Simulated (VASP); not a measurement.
## Run report: Ga4As3P, geometry relaxation (part 5 of 6)

Ga4As3P (Cm, 8 atoms in the cell); Kohn-Sham DFT of a periodic cell, PBEsol, VASP PAW PBE potentials, recommended, no spin polarisation (VASP 6.6.1); cutoff 200 eV, 7×7×4 k-mesh, Gaussian smearing of 0.02 eV. 

Geometry of the input (Å; fractional positions):
```
-2.8378  2.8378  0.0000
-2.8378  -5.6755  2.8378
2.8378  2.8378  5.6755
Ga 0.0000  0.0000  0.0000
Ga 0.7500  0.5000  0.2500
Ga 0.5000  0.0000  0.5000
Ga 0.2500  0.5000  0.7500
As 0.5625  0.1250  0.1875
As 0.3125  0.6250  0.4375
As 0.0625  0.1250  0.6875
P  0.8125  0.6250  0.9375
```

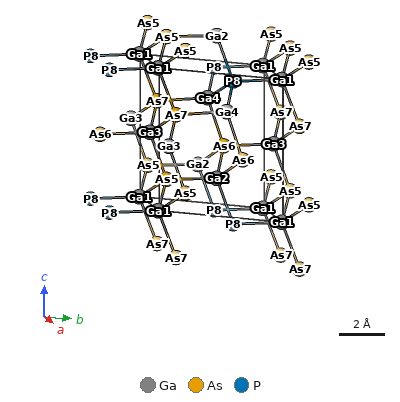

Figure 1. The geometry at step 6, counting from 0 (ball-and-stick view of the cell of the calculation, seen slightly off an axis; neighbours outside the cell are drawn fainter; atoms are numbered from 1 in the order of the input).

**Parts of OUTCAR, continued**
```
 k-point     2 :       0.1429    0.0000   -0.0000
  band No.  band energies     occupation
      1     -10.0798      2.00000
      2     -10.0460      2.00000
      3     -10.0208      2.00000
      4      -9.9693      2.00000
      5      -9.9339      2.00000
      6      -9.9035      2.00000
      7      -9.8886      2.00000
      8      -9.8864      2.00000
      9      -9.8759      2.00000
     10      -9.8596      2.00000
     11      -9.8447      2.00000
     12      -9.8377      2.00000
     13      -9.8199      2.00000
     14      -9.8049      2.00000
     15      -9.8024      2.00000
     16      -9.7927      2.00000
     17      -9.7628      2.00000
     18      -9.7538      2.00000
     19      -9.7365      2.00000
     20      -9.7278      2.00000
     21      -8.1959      2.00000
     22      -6.0449      2.00000
     23      -5.7638      2.00000
     24      -5.5514      2.00000
     25      -1.9789      2.00000
     26      -1.6076      2.00000
     27      -1.4747      2.00000
     28       1.1421      2.00000
     29       1.2981      2.00000
     30       2.1789      2.00000
     31       2.6789      2.00000
     32       2.8815      2.00000
     33       3.6034      2.00000
     34       3.6782      2.00000
     35       4.6947      2.00000
     36       5.0910      2.00000
     37       7.8253      0.00000
     38       8.0500      0.00000
     39       8.4619      0.00000
     40       8.8959      0.00000
     41       8.9975      0.00000
     42       9.4240      0.00000
     43       9.5430      0.00000

 k-point     3 :       0.2857   -0.0000   -0.0000
  band No.  band energies     occupation
      1     -10.0762      2.00000
      2     -10.0489      2.00000
      3     -10.0241      2.00000
      4      -9.9933      2.00000
      5      -9.9208      2.00000
      6      -9.9005      2.00000
      7      -9.8903      2.00000
      8      -9.8766      2.00000
      9      -9.8698      2.00000
     10      -9.8526      2.00000
     11      -9.8361      2.00000
     12      -9.8187      2.00000
     13      -9.8143      2.00000
     14      -9.8080      2.00000
     15      -9.7993      2.00000
     16      -9.7877      2.00000
     17      -9.7595      2.00000
     18      -9.7551      2.00000
     19      -9.7343      2.00000
     20      -9.7311      2.00000
     21      -7.5888      2.00000
     22      -5.7736      2.00000
     23      -5.5255      2.00000
     24      -5.3353      2.00000
     25      -1.8002      2.00000
     26      -1.6569      2.00000
     27      -1.5454      2.00000
     28       0.5730      2.00000
     29       0.8915      2.00000
     30       1.2789      2.00000
     31       1.5002      2.00000
     32       2.1756      2.00000
     33       2.7691      2.00000
     34       3.0357      2.00000
     35       3.4468      2.00000
     36       4.5007      2.00000
     37       7.6834      0.00000
     38       8.3916      0.00000
     39       8.8841      0.00000
     40       9.1828      0.00000
     41       9.3305      0.00000
     42       9.5795      0.00000
     43       9.8707      0.00000

 k-point     4 :       0.4286    0.0000   -0.0000
  band No.  band energies     occupation
      1     -10.0877      2.00000
      2     -10.0571      2.00000
      3     -10.0306      2.00000
      4     -10.0176      2.00000
      5      -9.9181      2.00000
      6      -9.8942      2.00000
      7      -9.8859      2.00000
      8      -9.8797      2.00000
      9      -9.8610      2.00000
     10      -9.8540      2.00000
     11      -9.8304      2.00000
     12      -9.8248      2.00000
     13      -9.8115      2.00000
     14      -9.8064      2.00000
     15      -9.7945      2.00000
     16      -9.7850      2.00000
     17      -9.7640      2.00000
     18      -9.7506      2.00000
     19      -9.7415      2.00000
     20      -9.7278      2.00000
     21      -6.6927      2.00000
     22      -5.7692      2.00000
     23      -5.4285      2.00000
     24      -5.2475      2.00000
     25      -1.8939      2.00000
     26      -1.6708      2.00000
     27      -1.5452      2.00000
     28      -0.3758      2.00000
     29       0.6627      2.00000
     30       1.0005      2.00000
     31       1.3221      2.00000
     32       1.9653      2.00000
     33       2.2360      2.00000
     34       2.5203      2.00000
     35       2.8031      2.00000
     36       3.6848      2.00000
     37       7.6756      0.00000
     38       8.5901      0.00000
     39       8.9201      0.00000
     40       9.1059      0.00000
     41       9.5532      0.00000
     42       9.6032      0.00000
     43       9.8720      0.00000

 k-point     5 :       0.0000    0.1429   -0.0000
  band No.  band energies     occupation
      1     -10.0870      2.00000
      2     -10.0419      2.00000
      3     -10.0178      2.00000
      4      -9.9521      2.00000
      5      -9.9320      2.00000
      6      -9.9105      2.00000
      7      -9.8921      2.00000
      8      -9.8832      2.00000
      9      -9.8674      2.00000
     10      -9.8610      2.00000
     11      -9.8454      2.00000
     12      -9.8320      2.00000
     13      -9.8244      2.00000
     14      -9.8046      2.00000
     15      -9.8016      2.00000
     16      -9.7914      2.00000
     17      -9.7674      2.00000
     18      -9.7444      2.00000
     19      -9.7342      2.00000
     20      -9.7230      2.00000
     21      -8.3364      2.00000
     22      -6.3414      2.00000
     23      -5.9557      2.00000
     24      -5.5558      2.00000
     25      -1.8572      2.00000
     26      -1.7364      2.00000
     27      -1.5622      2.00000
     28       1.3409      2.00000
     29       2.1239      2.00000
     30       2.4422      2.00000
     31       3.2594      2.00000
     32       3.9770      2.00000
     33       4.0381      2.00000
     34       4.4582      2.00000
     35       5.2317      2.00000
     36       5.2449      2.00000
     37       6.7517      0.00000
     38       6.9945      0.00000
     39       7.5744      0.00000
     40       7.8215      0.00000
     41       8.8999      0.00000
     42       9.1562      0.00000
     43       9.2071      0.00000

 [... the levels of 18 k-points are left out ...]

 k-point    24 :       0.0000    0.1429    0.2500
  band No.  band energies     occupation
      1     -10.0833      2.00000
      2     -10.0419      2.00000
      3     -10.0097      2.00000
      4      -9.9581      2.00000
      5      -9.9518      2.00000
      6      -9.9041      2.00000
      7      -9.8948      2.00000
      8      -9.8858      2.00000
      9      -9.8725      2.00000
     10      -9.8569      2.00000
     11      -9.8499      2.00000
     12      -9.8340      2.00000
     13      -9.8258      2.00000
     14      -9.8006      2.00000
     15      -9.7994      2.00000
     16      -9.7891      2.00000
     17      -9.7650      2.00000
     18      -9.7455      2.00000
     19      -9.7394      2.00000
     20      -9.7240      2.00000
     21      -8.0895      2.00000
     22      -6.8083      2.00000
     23      -6.2868      2.00000
     24      -5.1752      2.00000
     25      -1.9732      2.00000
     26      -1.5134      2.00000
     27      -0.5850      2.00000
     28       0.6919      2.00000
     29       2.5047      2.00000
     30       2.5932      2.00000
     31       3.3373      2.00000
     32       3.4954      2.00000
     33       3.5469      2.00000
     34       4.0075      2.00000
     35       4.4593      2.00000
     36       4.5123      2.00000
     37       6.9773      0.00000
     38       7.8038      0.00000
     39       7.9398      0.00000
     40       8.2190      0.00000
     41       8.8292      0.00000
     42       9.5964      0.00000
     43       9.8414      0.00000

 [... further k-points ...]

------------------------ aborting loop because EDIFF is reached ----------------------------------------

  FORCE on cell =-STRESS in cart. coord.  units (eV):
  Direction    XX          YY          ZZ          XY          YZ          ZX
  --------------------------------------------------------------------------------------
  -------------------------------------------------------------------------------------
  Total       -0.0137795     -0.0137795     -0.0110045     -0.0017143     -0.0261736     -0.0261736
  in kB       -0.1428422     -0.1428422     -0.1140763     -0.0177711     -0.2713227     -0.2713229
  external PRESSURE =      -0.1332536 kB  Pullay stress =       0.0000000 kB

 VOLUME and BASIS-vectors are now :
 -----------------------------------------------------------------------------
  energy-cutoff  :      200.00
  volume of cell :      154.56
      direct lattice vectors                 reciprocal lattice vectors
    -2.684624398  2.684624398  0.000000000    -0.232837582  0.139654004  0.046602711
    -2.682016938 -5.366641336  2.682217558    -0.093183579 -0.093183579  0.093205421
     2.682963786  2.682963786  5.364670076     0.046589749  0.046589749  0.139804083

 POSITION                                       TOTAL-FORCE (eV/Angst)
 -----------------------------------------------------------------------------------
     -2.64060      0.04402      8.00980         0.003299      0.003299     -0.008427
     -2.71557     -0.03094      2.64919        -0.004094     -0.004094      0.003280
     -0.01345      2.67117      2.69091        -0.002451     -0.002451     -0.000929
      0.00170      0.00170      5.42748        -0.008401     -0.008401      0.002566
     -1.34778      1.33685      1.32079        -0.005068     -0.005068      0.013001
     -1.33847     -1.33847      4.02738         0.002283      0.002283     -0.006550
      1.34180      1.34180      4.04909         0.001842      0.001842      0.001936
     -1.34027      1.34435      6.69531         0.012591      0.012591     -0.004876
 -----------------------------------------------------------------------------------
    total drift:                               -0.003801     -0.005171      0.009219

  FREE ENERGIE OF THE ION-ELECTRON SYSTEM (eV)
  ---------------------------------------------------
  free  energy   TOTEN  =       -38.1992820243 eV

  energy  without entropy=      -38.1992820243  energy(sigma->0) =      -38.19928202

 reached required accuracy - stopping structural energy minimisation
```

**CONTCAR**
```
Ga4As3P
   1.00000000000000
    -2.6846243983266458    2.6846243983266453    0.0000000000000000
    -2.6820169380247725   -5.3666413363514200    2.6822175579048992
     2.6829637859063404    2.6829637859063400    5.3646700762197597
  Ga              As              P
     4     3     1
Direct
     0.9942575676371534    0.9885151352743068    0.9988285183298632
     0.7514240065502156    0.5028480131004308    0.2424082487967491
     0.5015754360994843    0.0031508721989688    0.5000226018860849
     0.2527768691227688    0.5055537382455375    0.7589427099349673
     0.5620617340676863    0.1241234681353727    0.1841425025392378
     0.3124102865806234    0.6248205731612467    0.4383260171829815
     0.0636645055241271    0.1273290110482543    0.6911073661830522
     0.8118295944179412    0.6236591888358829    0.9362220351470639

  0.00000000E+00  0.00000000E+00  0.00000000E+00
  0.00000000E+00  0.00000000E+00  0.00000000E+00
  0.00000000E+00  0.00000000E+00  0.00000000E+00
  0.00000000E+00  0.00000000E+00  0.00000000E+00
  0.00000000E+00  0.00000000E+00  0.00000000E+00
  0.00000000E+00  0.00000000E+00  0.00000000E+00
  0.00000000E+00  0.00000000E+00  0.00000000E+00
  0.00000000E+00  0.00000000E+00  0.00000000E+00
```

**Trajectory as extended XYZ (Å, eV, eV/Å), 20 frames, from step=0 to step=19**
```
8
Lattice="-2.8378 2.8378 0.0000 -2.8378 -5.6755 2.8378 2.8378 2.8378 5.6755" Properties=species:S:1:pos:R:3:forces:R:3 step=0 energy=-35.29774
Ga    0.0000    0.0000    0.0000    0.3190   0.3190  -0.3186
Ga   -2.8378    0.0000    2.8378   -0.3221  -0.3221  -0.3270
Ga    0.0000    2.8378    2.8378   -0.0092  -0.0092   0.0059
Ga    0.0000    0.0000    5.6755    0.0086   0.0086   0.6392
As   -1.4189    1.4189    1.4189    0.0129   0.0129  -0.0363
As   -1.4189   -1.4189    4.2567   -0.0203  -0.0203  -0.0008
As    1.4189    1.4189    4.2567    0.0131   0.0131   0.0133
P    -1.4189    1.4189    7.0944   -0.0020  -0.0020   0.0242
8
Lattice="-2.2377 2.2377 0.0000 -2.2308 -4.4685 2.2334 2.2329 2.2329 4.4663" Properties=species:S:1:pos:R:3:forces:R:3 step=1 energy=-7.85642
Ga   -2.2235    0.0142    6.6876    1.1361   1.1361  -0.9509
Ga   -2.2476   -0.0100    2.2209   -1.0060  -1.0060  -0.9882
Ga   -0.0027    2.2349    2.2334   -0.0637  -0.0637   0.2561
Ga    0.0002    0.0002    4.4907    0.0119   0.0119   2.2305
As   -1.1184    1.1193    1.1152   -0.2965  -0.2965  -0.3257
As   -1.1174   -1.1174    3.3499    0.4848   0.4848  -0.1698
As    1.1169    1.1169    3.3502   -0.2335  -0.2335   0.4875
P    -1.1191    1.1186    5.5839   -0.0331  -0.0331  -0.5395
8
Lattice="-2.7019 2.7019 0.0000 -2.7003 -5.4021 2.7009 2.7008 2.7008 5.4017" Properties=species:S:1:pos:R:3:forces:R:3 step=2 energy=-38.08200
Ga   -2.7011    0.0007    8.1023    0.4474   0.4474  -0.4408
Ga   -2.7016    0.0003    2.7006   -0.4484  -0.4484  -0.4504
Ga   -0.0005    2.7013    2.7008   -0.0110  -0.0110   0.0130
Ga    0.0000    0.0000    5.4022    0.0114   0.0114   0.8946
As   -1.3509    1.3509    1.3504    0.0136   0.0136  -0.0578
As   -1.3504   -1.3504    4.0513   -0.0246  -0.0246  -0.0065
As    1.3504    1.3504    4.0513    0.0152   0.0152   0.0205
P    -1.3510    1.3509    6.7521   -0.0037  -0.0037   0.0274
8
Lattice="-2.6881 2.6881 0.0000 -2.6864 -5.3745 2.6871 2.6869 2.6869 5.3740" Properties=species:S:1:pos:R:3:forces:R:3 step=3 energy=-38.11667
Ga   -2.6870    0.0011    8.0604    0.4593   0.4593  -0.4513
Ga   -2.6882    0.0000    2.6864   -0.4593  -0.4593  -0.4611
Ga   -0.0006    2.6875    2.6870   -0.0116  -0.0116   0.0144
Ga    0.0000    0.0000    5.3752    0.0119   0.0119   0.9162
As   -1.3440    1.3441    1.3434    0.0123   0.0123  -0.0615
As   -1.3435   -1.3435    4.0305   -0.0228  -0.0228  -0.0074
As    1.3435    1.3435    4.0305    0.0143   0.0143   0.0244
P    -1.3441    1.3440    6.7175   -0.0041  -0.0041   0.0264
8
Lattice="-2.6845 2.6845 0.0000 -2.6827 -5.3672 2.6834 2.6832 2.6832 5.3666" Properties=species:S:1:pos:R:3:forces:R:3 step=4 energy=-38.11832
Ga   -2.6832    0.0012    8.0493    0.4624   0.4624  -0.4540
Ga   -2.6846   -0.0001    2.6826   -0.4620  -0.4620  -0.4637
Ga   -0.0006    2.6838    2.6833   -0.0119  -0.0119   0.0148
Ga    0.0000    0.0000    5.3680    0.0120   0.0120   0.9218
As   -1.3422    1.3422    1.3416    0.0119   0.0119  -0.0626
As   -1.3417   -1.3417    4.0250   -0.0223  -0.0223  -0.0077
As    1.3416    1.3416    4.0250    0.0141   0.0141   0.0253
P    -1.3423    1.3422    6.7083   -0.0041  -0.0041   0.0261
8
Lattice="-2.6844 2.6844 0.0000 -2.6821 -5.3665 2.6825 2.6823 2.6823 5.3634" Properties=species:S:1:pos:R:3:forces:R:3 step=5 energy=-38.17992
Ga   -2.6645    0.0199    8.0265    0.2092   0.2092  -0.1841
Ga   -2.7035   -0.0191    2.6623   -0.1798  -0.1798  -0.1970
Ga   -0.0016    2.6828    2.6823   -0.0452  -0.0452   0.0293
Ga    0.0001    0.0001    5.4031    0.0219   0.0219   0.3350
As   -1.3418    1.3426    1.3383   -0.0533  -0.0533  -0.1154
As   -1.3426   -1.3426    4.0227    0.0931   0.0931  -0.0118
As    1.3416    1.3416    4.0237   -0.0357  -0.0357   0.1984
P    -1.3429    1.3415    6.7059   -0.0102  -0.0102  -0.0544
8
Lattice="-2.6844 2.6844 0.0000 -2.6817 -5.3661 2.6820 2.6817 2.6817 5.3613" Properties=species:S:1:pos:R:3:forces:R:3 step=6 energy=-38.19094
Ga   -2.6527    0.0317    8.0122    0.0322   0.0322   0.0045
Ga   -2.7154   -0.0310    2.6495    0.0118   0.0118  -0.0155
Ga   -0.0022    2.6822    2.6817   -0.0659  -0.0659   0.0381
Ga    0.0001    0.0001    5.4252    0.0320   0.0320  -0.0322
As   -1.3415    1.3428    1.3362   -0.0925  -0.0925  -0.1526
As   -1.3432   -1.3432    4.0213    0.1583   0.1583  -0.0193
As    1.3416    1.3416    4.0229   -0.0613  -0.0613   0.3043
P    -1.3433    1.3411    6.7043   -0.0146  -0.0146  -0.1273
8
Lattice="-2.6863 2.6863 0.0000 -2.6837 -5.3700 2.6833 2.6852 2.6852 5.3683" Properties=species:S:1:pos:R:3:forces:R:3 step=7 energy=-38.19737
Ga   -2.6493    0.0370    8.0184    0.0112   0.0112  -0.0039
Ga   -2.7188   -0.0325    2.6488    0.0083   0.0083   0.0094
Ga   -0.0045    2.6818    2.6870   -0.0389  -0.0389   0.0144
Ga    0.0028    0.0028    5.4342   -0.0045  -0.0045  -0.0262
As   -1.3464    1.3399    1.3303   -0.0159  -0.0159  -0.0666
As   -1.3364   -1.3364    4.0242    0.0397   0.0397   0.0205
As    1.3409    1.3409    4.0421    0.0038   0.0038   0.1005
P    -1.3436    1.3427    6.7059   -0.0039  -0.0039  -0.0481
8
Lattice="-2.6868 2.6868 0.0000 -2.6842 -5.3710 2.6835 2.6860 2.6860 5.3699" Properties=species:S:1:pos:R:3:forces:R:3 step=8 energy=-38.19762
Ga   -2.6486    0.0382    8.0198    0.0070   0.0070  -0.0062
Ga   -2.7196   -0.0328    2.6487    0.0073   0.0073   0.0148
Ga   -0.0050    2.6817    2.6882   -0.0335  -0.0335   0.0100
Ga    0.0034    0.0034    5.4363   -0.0129  -0.0129  -0.0242
As   -1.3476    1.3392    1.3289    0.0013   0.0013  -0.0471
As   -1.3348   -1.3348    4.0249    0.0130   0.0130   0.0287
As    1.3407    1.3407    4.0465    0.0192   0.0192   0.0538
P    -1.3436    1.3431    6.7062   -0.0014  -0.0014  -0.0298
8
Lattice="-2.6798 2.6798 0.0000 -2.6777 -5.3576 2.6793 2.6772 2.6772 5.3551" Properties=species:S:1:pos:R:3:forces:R:3 step=9 energy=-38.19579
Ga   -2.6419    0.0379    7.9996    0.0269   0.0269  -0.0161
Ga   -2.7137   -0.0338    2.6423    0.0112   0.0112   0.0142
Ga   -0.0090    2.6709    2.6822    0.0017   0.0017   0.0096
Ga    0.0019    0.0019    5.4232   -0.0091  -0.0091   0.0056
As   -1.3464    1.3335    1.3200    0.0163   0.0163   0.0194
As   -1.3285   -1.3285    4.0167   -0.0707  -0.0707   0.0272
As    1.3356    1.3356    4.0448    0.0230   0.0230  -0.0777
P    -1.3425    1.3373    6.6857    0.0008   0.0008   0.0179
8
Lattice="-2.6842 2.6842 0.0000 -2.6818 -5.3660 2.6820 2.6828 2.6828 5.3645" Properties=species:S:1:pos:R:3:forces:R:3 step=10 energy=-38.19857
Ga   -2.6461    0.0381    8.0123    0.0147   0.0147  -0.0102
Ga   -2.7174   -0.0332    2.6463    0.0085   0.0085   0.0142
Ga   -0.0065    2.6777    2.6860   -0.0209  -0.0209   0.0101
Ga    0.0029    0.0029    5.4315   -0.0114  -0.0114  -0.0131
As   -1.3471    1.3371    1.3257    0.0068   0.0068  -0.0229
As   -1.3325   -1.3325    4.0219   -0.0176  -0.0176   0.0285
As    1.3389    1.3389    4.0459    0.0205   0.0205   0.0059
P    -1.3432    1.3410    6.6986   -0.0007  -0.0007  -0.0125
8
Lattice="-2.6843 2.6843 0.0000 -2.6819 -5.3662 2.6820 2.6829 2.6829 5.3646" Properties=species:S:1:pos:R:3:forces:R:3 step=11 energy=-38.19857
Ga   -2.6462    0.0381    8.0125    0.0149   0.0149  -0.0102
Ga   -2.7174   -0.0332    2.6464    0.0083   0.0083   0.0139
Ga   -0.0064    2.6779    2.6860   -0.0219  -0.0219   0.0103
Ga    0.0029    0.0029    5.4316   -0.0113  -0.0113  -0.0133
As   -1.3471    1.3372    1.3258    0.0067   0.0067  -0.0236
As   -1.3325   -1.3325    4.0220   -0.0166  -0.0166   0.0286
As    1.3389    1.3389    4.0459    0.0205   0.0205   0.0074
P    -1.3433    1.3410    6.6989   -0.0006  -0.0006  -0.0130
```

(Continued in part 6 of 6.)

Time and hardware: the PBEsol cell relaxation behind this (8 atoms in its input) took 15 min (wall time) on 2 MPI ranks of Intel Xeon Platinum 8259CL (Skylake/Cascade Lake). The command was `mpirun -np 2 vasp_std > vasp.out`. The host was shared with other jobs.

Follow-up:

There is a fault in the input of the VASP run above. ENCUT = 200 eV lies below the default cutoff (ENMAX) of the Ga_d potential. An incomplete basis shows most in the stress, where it acts as a false pressure (Pulay stress), and so also in a relaxed cell. The usual choice for stresses is about 1.3 times the largest ENMAX.

So the calculation was run again with this line in the INCAR, and nothing else changed:

```
ENCUT = 380
```

|  | first run | second run |
| --- | --- | --- |
| relaxed volume per atom (Å³) | 19.32 | 21.96 |
| relaxed length of the first cell vector (Å) | 3.797 | 3.961 |
| relaxed length of the second cell vector (Å) | 6.572 | 6.859 |
| relaxed length of the third cell vector (Å) | 6.571 | 6.859 |
| gap on the k mesh (eV) | 1.10 | 0.73 |

With the change the relaxed volume per atom grows by 2.64 Å³ (14 %) and the gap falls by 0.37 eV. As far as this setting goes, the second run's values are the better ones. The other settings and the input cell are as before, and weren't tested. The table's cell vectors are those of the input file, which needn't be the axes named or drawn above.

Both runs used VASP 6.6.1, the later one in a build with local bug fixes that don't change this comparison. The second took 22 min on one core of an Intel Xeon 6975P-C, on a shared host.
